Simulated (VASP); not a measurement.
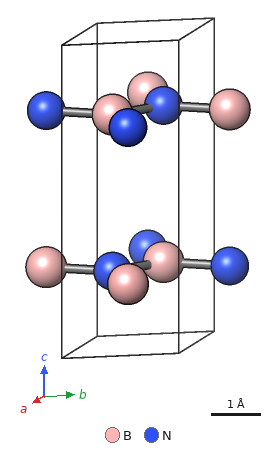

This is the input geometry for a relaxation of crystalline BN (set up in P6_3/mmc). The picture is a ball-and-stick view of the cell of the calculation, seen slightly off an axis.

The run lets cell and atoms move.

The calculation used Kohn-Sham DFT of a periodic cell, PBE with D3(BJ), VASP PAW PBE potentials, recommended (VASP).

Input file:
```
ALGO = Normal
EDIFF = 1E-7
EDIFFG = -0.002
ENCUT = 350
GGA = PE
IBRION = 2
ISIF = 3
ISMEAR = 0
IVDW = 12
LASPH = True
LCHARG = False
LREAL = False
LWAVE = False
NELM = 80
NSW = 80
PREC = Accurate
SIGMA = 0.02
```

Launched with:
```bash
cat potpaw_PBE.64/B/POTCAR potpaw_PBE.64/N/POTCAR > POTCAR
mpirun -np 1 vasp_std > vasp.out
```

The structure:
```xyz
4
Lattice="2.4982 0.0000 0.0000 -1.2491 2.1635 0.0000 0.0000 0.0000 6.6357" Properties=species:S:1:pos:R:3 pbc="T T T"
B     0.0000    1.4424    1.6589
B     1.2491    0.7212    4.9768
N     0.0000    1.4424    4.9768
N     1.2491    0.7212    1.6589
```

> What does the optimiser find from here?

No atom moves by more than 0.005 Å relative to the cell. The volume changes by −10.6 %, with a = b 2.498 → 2.489 Å (−0.4 %), c 6.636 → 5.974 Å (−10.0 %). Among the contacts that change: B–N 1.442 → 1.437 Å. The space group stays P6_3/mmc (No. 194). After 15 geometry steps the energy has fallen by 0.149 eV per cell of the calculation. All forces vanish by symmetry, so only the cell relaxes. The pressure goes from −8.49 to −0.02 GPa. The volume changes by over a tenth within one run on a fixed set of plane waves, so the end point should be relaxed again from the new cell.

Step by step:

| step | E − E(0), meV/atom | pressure, GPa | volume, Å³/atom |
| --- | --- | --- | --- |
| 0 | 0.00 | -8.49 | 8.967 |
| 1 | -10.30 | 8.73 | 8.363 |
| 2 | -12.83 | 3.11 | 8.544 |
| 3 | -26.90 | 1.95 | 8.361 |
| 4 | -36.67 | 0.32 | 8.104 |
| 5 | -37.32 | -0.20 | 8.018 |
| 6 | -37.31 | -0.14 | 8.029 |
| 7 | -37.32 | -0.01 | 8.025 |
| 8 | -37.32 | 0.09 | 8.022 |
| 9 | -37.32 | 0.07 | 8.021 |
| 10 | -37.32 | 0.03 | 8.019 |
| 11 | -37.33 | -0.06 | 8.014 |
| 12 | -37.33 | -0.06 | 8.015 |
| 13 | -37.33 | -0.07 | 8.015 |
| 14 | -37.33 | -0.07 | 8.015 |
| 15 | -37.33 | -0.02 | 8.013 |

After the run, drawn alike:

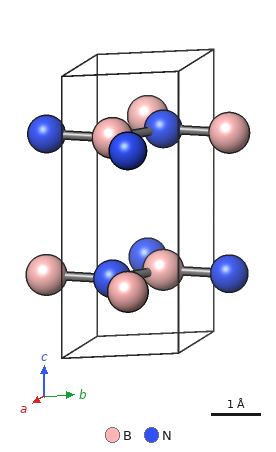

Time and hardware: the PBE+D3(BJ) cell relaxation behind this (4 atoms in its input) needed 66 s (wall time) on one MPI rank of Intel Xeon Platinum 8559C (Emerald Rapids). The host was shared with other jobs.

Refining the calculation:

There is a fault in the input of the VASP run above. ENCUT = 350 eV lies below the default cutoff (ENMAX) of the N potential. An incomplete basis shows most in the stress, where it acts as a false pressure (Pulay stress), and so also in a relaxed cell. The usual choice for stresses is about 1.3 times the largest ENMAX.

So the calculation was run again with this line in the INCAR, all else as before:

```
ENCUT = 520
```

|  | first run | second run |
| --- | --- | --- |
| relaxed volume per atom (Å³) | 8.01 | 8.96 |
| relaxed length of the first cell vector (Å) | 2.489 | 2.507 |
| relaxed length of the third cell vector (Å) | 5.974 | 6.585 |
| gap on the k mesh (eV) | 4.20 | 4.27 |

With the change the relaxed volume per atom grows by 0.95 Å³ (12 %) and the gap rises by 0.07 eV. As far as this setting goes, the second run's values are the better ones. The other settings and the input cell are as before, and weren't tested. The table's cell vectors are those of the input file, which needn't be the axes named or drawn above.

Both runs used VASP 6.6.1, the later one in a build with local bug fixes that don't change this comparison. The second took 88 s on one core of an Intel Xeon 6975P-C, on a shared host.
